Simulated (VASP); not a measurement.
# Potential calculation of CaO

System: CaO (2 atoms in the cell).
Method: Kohn-Sham DFT of a periodic cell, PBE, VASP PAW PBE potentials, recommended, no spin polarisation (VASP 6.6.1).

The structure was built on a prototype by a generator; it need not be a known phase.

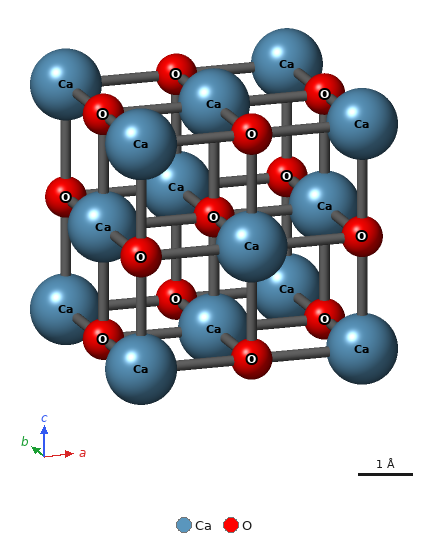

Fig. 1: The structure as given in the input (ball-and-stick view of the cell 4 times as large as that of the calculation, set on its symmetry axes, seen slightly off an axis).

INCAR
```
ALGO = Normal
EDIFF = 1E-6
ENCUT = 230
GGA = PE
ISIF = 2
ISMEAR = 0
LASPH = T
LCHARG = T
LREAL = F
LVHAR = T
LWAVE = F
NELM = 100
PREC = Accurate
SIGMA = 0.02
```

KPOINTS
```
k-points
0
Gamma
  10 10 10
```

POSCAR
```
CaO                                     
1.0
   -0.0000000000      2.2007781579      2.2007781579
    2.2007781579     -0.0000000000      2.2007781579
    2.2007781579      2.2007781579     -0.0000000000
  Ca              O             
     1     1
Direct
     0.0000000000000000    0.0000000000000000    0.0000000000000000
     0.5000000000000000    0.5000000000000000    0.5000000000000000
```

Run as:
```bash
mpirun -np 1 vasp_std > vasp.out
```

OSZICAR
```
N       E                     dE             d eps       ncg     rms          rms(c)
DAV:   1     0.724104367255E+02    0.72410E+02   -0.53323E+03  1172   0.773E+02
DAV:   2    -0.107270432186E+02   -0.83137E+02   -0.79561E+02  1316   0.244E+02
DAV:   3    -0.129404517024E+02   -0.22134E+01   -0.22051E+01  1424   0.413E+01
DAV:   4    -0.129973661920E+02   -0.56914E-01   -0.56888E-01  1408   0.624E+00
DAV:   5    -0.129991428300E+02   -0.17766E-02   -0.17766E-02  1484   0.878E-01    0.716E+00
DAV:   6    -0.121811713538E+02    0.81797E+00   -0.17160E+00  1340   0.143E+01    0.383E+00
DAV:   7    -0.121128634502E+02    0.68308E-01   -0.15343E-01  1576   0.293E+00    0.196E+00
DAV:   8    -0.121003562508E+02    0.12507E-01   -0.22944E-02  1296   0.159E+00    0.157E-01
DAV:   9    -0.121003649302E+02   -0.86794E-05   -0.54959E-03  1652   0.693E-01    0.104E-01
DAV:  10    -0.121005869651E+02   -0.22203E-03   -0.48740E-04  1212   0.227E-01    0.113E-02
DAV:  11    -0.121005865712E+02    0.39390E-06   -0.19660E-05  1360   0.453E-02    0.413E-03
DAV:  12    -0.121005880660E+02   -0.14949E-05   -0.44089E-06  1516   0.233E-02    0.337E-03
DAV:  13    -0.121005874018E+02    0.66428E-06   -0.22282E-07   652   0.429E-03
   1 F= -.12100587E+02 E0= -.12100587E+02  d E =-.536067E-61
```

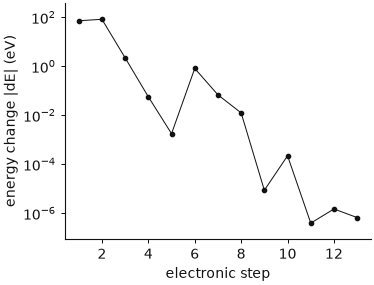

Fig. 2: Convergence of the self-consistent field: energy change |dE| against the electronic step. It takes 13 electronic steps. The density is held fixed in the first few steps, and dE rises again when its update begins.

Parts of OUTCAR
```
EDIFF = 1E-6
   ENCUT = 230
   GGA = PE
   ISIF = 2
   ISMEAR = 0
   LASPH = T
   LREAL = F
   NELM = 100
   PREC = Accurate

 ion  position               nearest neighbor table
   1  0.000  0.000  0.000-   2 2.20   2 2.20   2 2.20   2 2.20   2 2.20   2 2.20
   2  0.500  0.500  0.500-   1 2.20   1 2.20   1 2.20   1 2.20   1 2.20   1 2.20

  LATTYP: Found a face centered cubic cell.
 ALAT       =     4.4015563158

  Lattice vectors:

 A1 = (   0.0000000000,   2.2007781579,   2.2007781579)
 A2 = (   2.2007781579,   0.0000000000,   2.2007781579)
 A3 = (   2.2007781579,   2.2007781579,   0.0000000000)

Analysis of symmetry for initial positions (statically):
=====================================================================
 Subroutine PRICEL returns:
 Original cell was already a primitive cell.

 Routine SETGRP: Setting up the symmetry group for a
 face centered cubic supercell.

 Subroutine GETGRP returns: Found 48 space group operations
 (whereof 48 operations were pure point group operations)
 out of a pool of 48 trial point group operations.

The static configuration has the point symmetry O_h .

Analysis of symmetry for dynamics (positions and initial velocities):
=====================================================================
 Subroutine PRICEL returns:
 Original cell was already a primitive cell.

 Routine SETGRP: Setting up the symmetry group for a
 face centered cubic supercell.

 Subroutine GETGRP returns: Found 48 space group operations
 (whereof 48 operations were pure point group operations)
 out of a pool of 48 trial point group operations.

The dynamic configuration has the point symmetry O_h .

 Subroutine INISYM returns: Found 48 space group operations
 (whereof 48 operations are pure point group operations),
 and found     1 'primitive' translations

----------------------------------------------------------------------------------------

                                     Primitive cell

  volume of cell :      21.3186

  direct lattice vectors                    reciprocal lattice vectors
     0.000000000  2.200778158  2.200778158    -0.227192367  0.227192367  0.227192367
     2.200778158  0.000000000  2.200778158     0.227192367 -0.227192367  0.227192367
     2.200778158  2.200778158  0.000000000     0.227192367  0.227192367 -0.227192367

  length of vectors
     3.112370319  3.112370319  3.112370319     0.393508724  0.393508724  0.393508724

  position of ions in fractional coordinates (direct lattice)
     0.000000000  0.000000000  0.000000000
     0.500000000  0.500000000  0.500000000

  ion indices of the primitive-cell ions
   primitive index   ion index
                 1           1
                 2           2

----------------------------------------------------------------------------------------

 KPOINTS: k-points

Automatic generation of k-mesh.
 Grid dimensions read from file:
 generate k-points for:   10   10   10

 Generating k-lattice:

  Cartesian coordinates                     Fractional coordinates (reciprocal lattice)
    -0.022719237  0.022719237  0.022719237     0.100000000  0.000000000  0.000000000
     0.022719237 -0.022719237  0.022719237     0.000000000  0.100000000  0.000000000
     0.022719237  0.022719237 -0.022719237     0.000000000  0.000000000  0.100000000

  Length of vectors
     0.039350872  0.039350872  0.039350872

  Shift w.r.t. Gamma in fractional coordinates (k-lattice)
     0.000000000  0.000000000  0.000000000

 Subroutine IBZKPT returns following result:
 ===========================================

 Found     47 irreducible k-points:

 Following reciprocal coordinates:
            Coordinates               Weight
  0.000000  0.000000  0.000000      1.000000
  0.100000  0.000000  0.000000      8.000000
  0.200000  0.000000  0.000000      8.000000
  0.300000  0.000000  0.000000      8.000000
  0.400000  0.000000  0.000000      8.000000
  0.500000  0.000000  0.000000      4.000000
  0.100000  0.100000  0.000000      6.000000
  0.200000  0.100000  0.000000     24.000000
  0.300000  0.100000  0.000000     24.000000
  0.400000  0.100000  0.000000     24.000000
  0.500000  0.100000  0.000000     24.000000
 -0.400000  0.100000  0.000000     24.000000
 -0.300000  0.100000  0.000000     24.000000
 -0.200000  0.100000  0.000000     24.000000
 -0.100000  0.100000  0.000000     12.000000
  0.200000  0.200000  0.000000      6.000000
  0.300000  0.200000  0.000000     24.000000
  0.400000  0.200000  0.000000     24.000000
  0.500000  0.200000  0.000000     24.000000
 -0.400000  0.200000  0.000000     24.000000
 -0.300000  0.200000  0.000000     24.000000
 -0.200000  0.200000  0.000000     12.000000
  0.300000  0.300000  0.000000      6.000000
  0.400000  0.300000  0.000000     24.000000
 [... further k-points ...]
   k-points           NKPTS =     47   k-points in BZ     NKDIM =     47   number of bands    NBANDS=     12
   number of dos      NEDOS =    301   number of ions     NIONS =      2
   total plane-waves  NPLWV =   4096
   dimension x,y,z NGX =    16 NGY =   16 NGZ =   16
   dimension x,y,z NGXF=    32 NGYF=   32 NGZF=   32
   ions per type =               1   1
   NGX,Y,Z   is equivalent  to a cutoff of   8.55,  8.55,  8.55 a.u.
   NGXF,Y,Z  is equivalent  to a cutoff of  17.09, 17.09, 17.09 a.u.
 SYSTEM =  unknown system
   PREC   = accura    normal or accurate (medium, high low for compatibility)
   ISTART =      0    job   : 0-new  1-cont  2-samecut
   ICHARG =      2    charge: 1-file 2-atom 10-const
   ISPIN  =      1    spin polarized calculation?
   LNONCOLLINEAR =      F non collinear calculations
   LSORBIT =      F    spin-orbit coupling
   LASPH  =      T    aspherical Exc in radial PAW
   ENCUT  =  230.0 eV  16.90 Ry    4.11 a.u.   3.85  3.85  3.85*2*pi/ulx,y,z
   NELM   =    100;   NELMIN=  2; NELMDL= -5     # of ELM steps
   EDIFF  = 0.1E-05   stopping-criterion for ELM
   LREAL  =      F    real-space projection
   EDIFFG = 0.1E-04   stopping-criterion for IOM
   NSW    =      0    number of steps for IOM
   IBRION =     -1    ionic relax: 0-MD 1-quasi-New 2-CG
   NFREE  =      0    steps in history (QN), initial steepest desc. (CG)
   ISIF   =      2    stress and relaxation
   ISYM   =      2    0-nonsym 1-usesym 2-fastsym
   POTIM  = 0.5000    time-step for ionic-motion
   TEBEG  =    0.0;   TEEND  =   0.0 temperature during run
   PSTRESS=    0.0 pullay stress
   NELECT =      16.0000    total number of electrons
   NUPDOWN=      -1.0000    fix difference up-down
   EMIN   =  10.00;   EMAX   =-10.00  energy-range for DOS
   EFERMI =   0.00;   METHOD = LEGACY
   ISMEAR =     0;   SIGMA  =   0.02  broadening in eV -4-tet -1-fermi 0-gaus
   EFERMI_NEDOS =   21; number of points for ismear=-14 and -15
   IALGO  =     38    algorithm
   IMIX   =      4    mixing-type and parameters
     AMIX     =   0.40;   BMIX     =  1.00
     AMIX_MAG =   1.60;   BMIX_MAG =  1.00
  volume/ion in A,a.u.               =      10.66        71.93
  Fermi-wavevector in a.u.,A,eV,Ry     =   1.487745  2.811431 30.114942  2.213386
  Thomas-Fermi vector in A             =   2.600867
   LORBIT       =      0    0 simple, 1 ext, 2 COOP (PROOUT), +10 PAW based schemes
   GGA     = PE    functional components
   LHFCALC =     F    Hartree Fock is set to
   AEXX    =    0.0000 exact exchange contribution
   IVDW    =     0    specifies the selected vdW correction
   LEPSILON=     F    determine dielectric tensor
   LRPA    =     F    only Hartree local field effects (RPA)
 non-spin polarized calculation
 Gauss-broadening in eV      SIGMA  =   0.02
  energy-cutoff  :      230.00
  volume of cell :       21.32
 maximum number of plane-waves:       174
   NGX =  7   NGY =  7   NGZ =  7

 number of electron      16.0000021 magnetization

 Free energy of the ion-electron system (eV)
  ---------------------------------------------------
  ext. energy  EPLUGINS =         0.00000000
  ---------------------------------------------------
  free energy    TOTEN  =       -12.10058740 eV

  energy without entropy =      -12.10058740  energy(sigma->0) =      -12.10058740

 E-fermi :   4.1907     XC(G=0): -11.8353

 val. band max:        3.9619405842   @ k =   0.0000   0.0000   0.0000
 cond. band min:       7.5126355610   @ k =   0.5000   0.5000   0.0000
 fundamental gap:      3.5506949768
 Fermi energy:         4.1906548811

 k-point     1 :       0.0000    0.0000    0.0000
  band No.  band energies     occupation
      1     -32.6415      2.00000
      2     -13.0567      2.00000
      3     -13.0567      2.00000
      4     -13.0567      2.00000
      5     -12.5966      2.00000
      6       3.9619      2.00000
      7       3.9619      2.00000
      8       3.9619      2.00000
      9      10.8884      0.00000
     10      10.8884      0.00000
     11      10.8884      0.00000
     12      11.1612      0.00000

 k-point     2 :       0.1000    0.0000    0.0000
  band No.  band energies     occupation
      1     -32.6112      2.00000
      2     -13.8122      2.00000
      3     -13.0659      2.00000
      4     -13.0659      2.00000
      5     -11.8608      2.00000
      6       3.5717      2.00000
      7       3.7427      2.00000
      8       3.7428      2.00000
      9      10.8679      0.00000
     10      11.1267      0.00000
     11      11.1267      0.00000
     12      11.6684      0.00000

 k-point     3 :       0.2000    0.0000    0.0000
  band No.  band energies     occupation
      1     -32.5305      2.00000
      2     -14.6842      2.00000
      3     -13.0896      2.00000
      4     -13.0896      2.00000
      5     -11.0240      2.00000
      6       2.6938      2.00000
      7       3.2303      2.00000
      8       3.2303      2.00000
      9      10.9881      0.00000
     10      11.7844      0.00000
     11      11.7844      0.00000
     12      12.9017      0.00000

 k-point     4 :       0.3000    0.0000    0.0000
  band No.  band energies     occupation
      1     -32.4287      2.00000
      2     -15.3971      2.00000
      3     -13.1181      2.00000
      4     -13.1181      2.00000
      5     -10.3488      2.00000
      6       1.8084      2.00000
      7       2.7537      2.00000
      8       2.7537      2.00000
      9      11.4445      0.00000
     10      12.7205      0.00000
     11      12.7205      0.00000
     12      14.2128      0.00000

 k-point     5 :       0.4000    0.0000    0.0000
  band No.  band energies     occupation
      1     -32.3452      2.00000
      2     -15.8807      2.00000
      3     -13.1408      2.00000
      4     -13.1408      2.00000
      5      -9.9163      2.00000
      6       0.9965      2.00000
      7       2.4146      2.00000
      8       2.4146      2.00000
      9      12.0845      0.00000
     10      13.6325      0.00000
     11      13.6325      0.00000
     12      14.8093      0.00000

 [... the levels of 18 k-points are left out ...]

 k-point    24 :       0.4000    0.3000    0.0000
  band No.  band energies     occupation
      1     -32.3032      2.00000
      2     -14.9259      2.00000
      3     -13.5395      2.00000
      4     -13.4597      2.00000
      5     -11.4023      2.00000
      6       2.2569      2.00000
      7       3.5013      2.00000
      8       3.6298      2.00000
      9       8.4093      0.00000
     10      13.9116      0.00000
     11      14.4609      0.00000
     12      14.7615      0.00000

 [... further k-points ...]

------------------------ aborting loop because EDIFF is reached ----------------------------------------

  FORCE on cell =-STRESS in cart. coord.  units (eV):
  Direction    XX          YY          ZZ          XY          YZ          ZX
  --------------------------------------------------------------------------------------
  -------------------------------------------------------------------------------------
  Total       -6.4217262     -6.4217262     -6.4217262      0.0000000      0.0000000     -0.0000000
  in kB     -482.6180615   -482.6180615   -482.6180615      0.0000000      0.0000000     -0.0000000
  external PRESSURE =    -482.6180615 kB  Pullay stress =       0.0000000 kB

 VOLUME and BASIS-vectors are now :
 -----------------------------------------------------------------------------
  energy-cutoff  :      230.00
  volume of cell :       21.32
      direct lattice vectors                 reciprocal lattice vectors
     0.000000000  2.200778158  2.200778158    -0.227192367  0.227192367  0.227192367
     2.200778158  0.000000000  2.200778158     0.227192367 -0.227192367  0.227192367
     2.200778158  2.200778158  0.000000000     0.227192367  0.227192367 -0.227192367

 POSITION                                       TOTAL-FORCE (eV/Angst)
 -----------------------------------------------------------------------------------
      0.00000      0.00000      0.00000        -0.000000      0.000000     -0.000000
      2.20078      2.20078      2.20078         0.000000     -0.000000      0.000000
 -----------------------------------------------------------------------------------
    total drift:                                0.000000      0.000000      0.000000

  FREE ENERGIE OF THE ION-ELECTRON SYSTEM (eV)
  ---------------------------------------------------
  free  energy   TOTEN  =       -12.1005874018 eV

  energy  without entropy=      -12.1005874018  energy(sigma->0) =      -12.10058740
```

CONTCAR
```
CaO
   1.00000000000000
     0.0000000000000000    2.2007781578999999    2.2007781578999999
     2.2007781578999999    0.0000000000000000    2.2007781578999999
     2.2007781578999999    2.2007781578999999    0.0000000000000000
  Ca              O
     1     1
Direct
     0.0000000000000000    0.0000000000000000    0.0000000000000000
     0.5000000000000000    0.5000000000000000    0.5000000000000000

  0.00000000E+00  0.00000000E+00  0.00000000E+00
  0.00000000E+00  0.00000000E+00  0.00000000E+00
```

Results in brief

| quantity | value |
| --- | --- |
| outcome | converged |
| space group (tolerance 0.01 Å) | Fm-3m (225) |
| electrons treated | 16 |
| free energy | −12.1006 eV |
| Fermi energy | 4.191 eV |
| gap on the k-point mesh | 3.55 eV |
| pressure | −48.26 GPa |
| largest force (length of the vector) | under 0.001 eV/Å |
| hardware | 1 thread of Intel Xeon (Sapphire Rapids), 360 GiB of memory available, shared host |
| wall time | 4.1 s |
| peak memory | 0.11 GiB |

The cell is under a tension of 48 GPa at this level, so it is not at its volume of zero pressure.

A closer look at the VASP input:

A setting needs another look in the VASP run above. ENCUT = 230 eV lies below the default cutoff (ENMAX) of the O potential. An incomplete basis shows most in the stress, where it acts as a false pressure (Pulay stress), and so also in a relaxed cell. The usual choice for stresses is about 1.3 times the largest ENMAX.

The run was repeated with this line in the INCAR, and nothing else changed:

```
ENCUT = 520
```

|  | first run | second run |
| --- | --- | --- |
| pressure (GPa) | -48.26 | 55.88 |
| gap on the k mesh (eV) | 3.55 | 3.36 |

With the change the pressure rises by 104.14 GPa and the gap falls by 0.19 eV. As far as this setting goes, the second run's values are the better ones. The other settings and the input cell are as before, and weren't tested. The first pressure is no guide to how far the cell lies from equilibrium.

Both runs used VASP 6.6.1, the later one in a build with local bug fixes that don't change this comparison. The second took 7.2 s on one core of an Intel Xeon 6975P-C, on a shared host.
